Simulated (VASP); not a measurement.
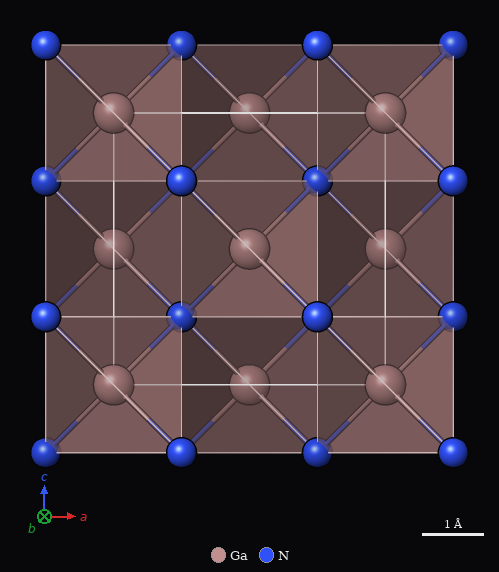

This is the input geometry for a relaxation of solid GaN (set up in F-43m). Style: polyhedral. Shown: the conventional cell (4 times the calculation's cell), along the b axis. Lengths and directions refer to the drawn axes.

The run lets cell and atoms move.

Theory: Kohn-Sham DFT of a periodic cell, LDA, VASP PAW LDA potentials, recommended (VASP).

Input
```
SYSTEM = GaN
ALGO     = Normal         ! electronic algorithm
EDIFF    = 1E-7           ! SCF threshold, eV
EDIFFG   = -0.002         ! ionic threshold
ENCUT    = 350            ! plane-wave cutoff, eV
IBRION   = 2              ! ionic algorithm
ISIF     = 3              ! what is computed and relaxed
ISMEAR   = 0              ! smearing method
LASPH    = .True.         ! aspherical terms in the spheres
LCHARG   = .False.        ! write CHGCAR
LREAL    = .False.        ! projectors in reciprocal space
LWAVE    = .False.        ! write WAVECAR
NELM     = 80             ! most SCF steps
NSW      = 80             ! ionic steps
PREC     = Accurate       ! precision mode
SIGMA    = 0.02           ! smearing width, eV
```

Command:
```bash
cat potpaw_LDA.64/Ga_d/POTCAR potpaw_LDA.64/N/POTCAR > POTCAR
mpirun -np 1 vasp_std > vasp.out
```

The structure:
```
CELL_PARAMETERS angstrom
0.00000 2.25350 2.25350
2.25350 0.00000 2.25350
2.25350 2.25350 0.00000
ATOMIC_POSITIONS crystal
Ga 0.00000 0.00000 0.00000
N 0.75000 0.75000 0.75000
```

Q: Predict the outcome.

A: Over 3 geometry steps the energy falls by 33.0 meV per atom. All forces vanish by symmetry, so only the cell relaxes. The pressure goes from −14.41 to −0.03 GPa. The atoms keep their places relative to the cell (all moves are under 0.005 Å). The drawn cell changes as follows: a = b = c 4.507 → 4.414 Å (−2.1 %); the volume changes by −6.1 %. Some distances before and after: Ga–N 1.952 → 1.911 Å. The space group stays F-43m (No. 216). At step 1 the optimiser overshot: the energy rose above the start, and later steps came back. It ran on 1 thread of Intel(R) Xeon(R) 6975P-C (Granite Rapids), on a shared host.

Step by step:

```
step  E − E(0), meV/atom  pressure, GPa  volume, Å³/atom
   0                0.00         -14.41           11.444
   1               40.32          27.32            9.823
   2              -32.96          -0.33           10.762
   3              -32.97          -0.03           10.748
```

After the run, drawn alike:

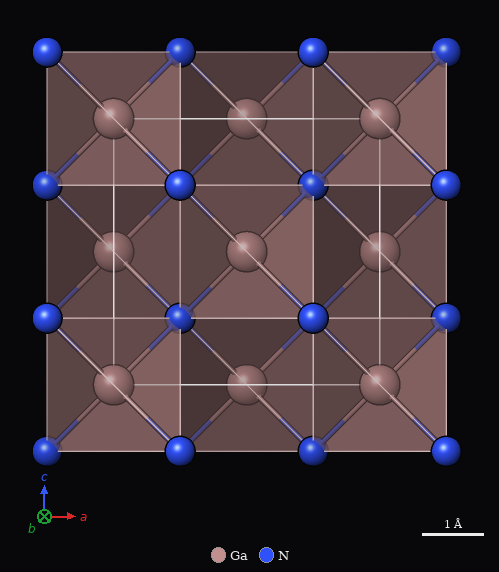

Time and hardware: the LDA cell relaxation behind this (2 atoms in its input) needed 4.7 s of wall time on one MPI rank of Intel Xeon 6975P-C (Granite Rapids). The machine was shared with other jobs, which can slow a run.

Refining the calculation:

A setting needs another look in the VASP run above. ENCUT = 350 eV lies below the default cutoff (ENMAX) of the N potential. An incomplete basis shows most in the stress, where it acts as a false pressure (Pulay stress), and so also in a relaxed cell. The usual choice for stresses is about 1.3 times the largest ENMAX.

So the calculation was run again with this line in the INCAR, and nothing else changed:

```
ENCUT = 520
```

|  | first run | second run |
| --- | --- | --- |
| relaxed volume per atom (Å³) | 10.75 | 11.11 |
| relaxed length of the first cell vector (Å) | 3.121 | 3.156 |
| gap on the k mesh (eV) | 2.13 | 1.94 |

With the change the relaxed volume per atom grows by 0.36 Å³ (3.3 %) and the gap falls by 0.19 eV. As far as this setting goes, the second run's values are the better ones. The other settings and the input cell are as before, and weren't tested. The table's cell vectors are those of the input file, which needn't be the axes named or drawn above.

Both runs used VASP 6.6.1, the later one in a build with local bug fixes that don't change this comparison. The second took 10 s on one core of an Intel Xeon 6975P-C, on a shared host.
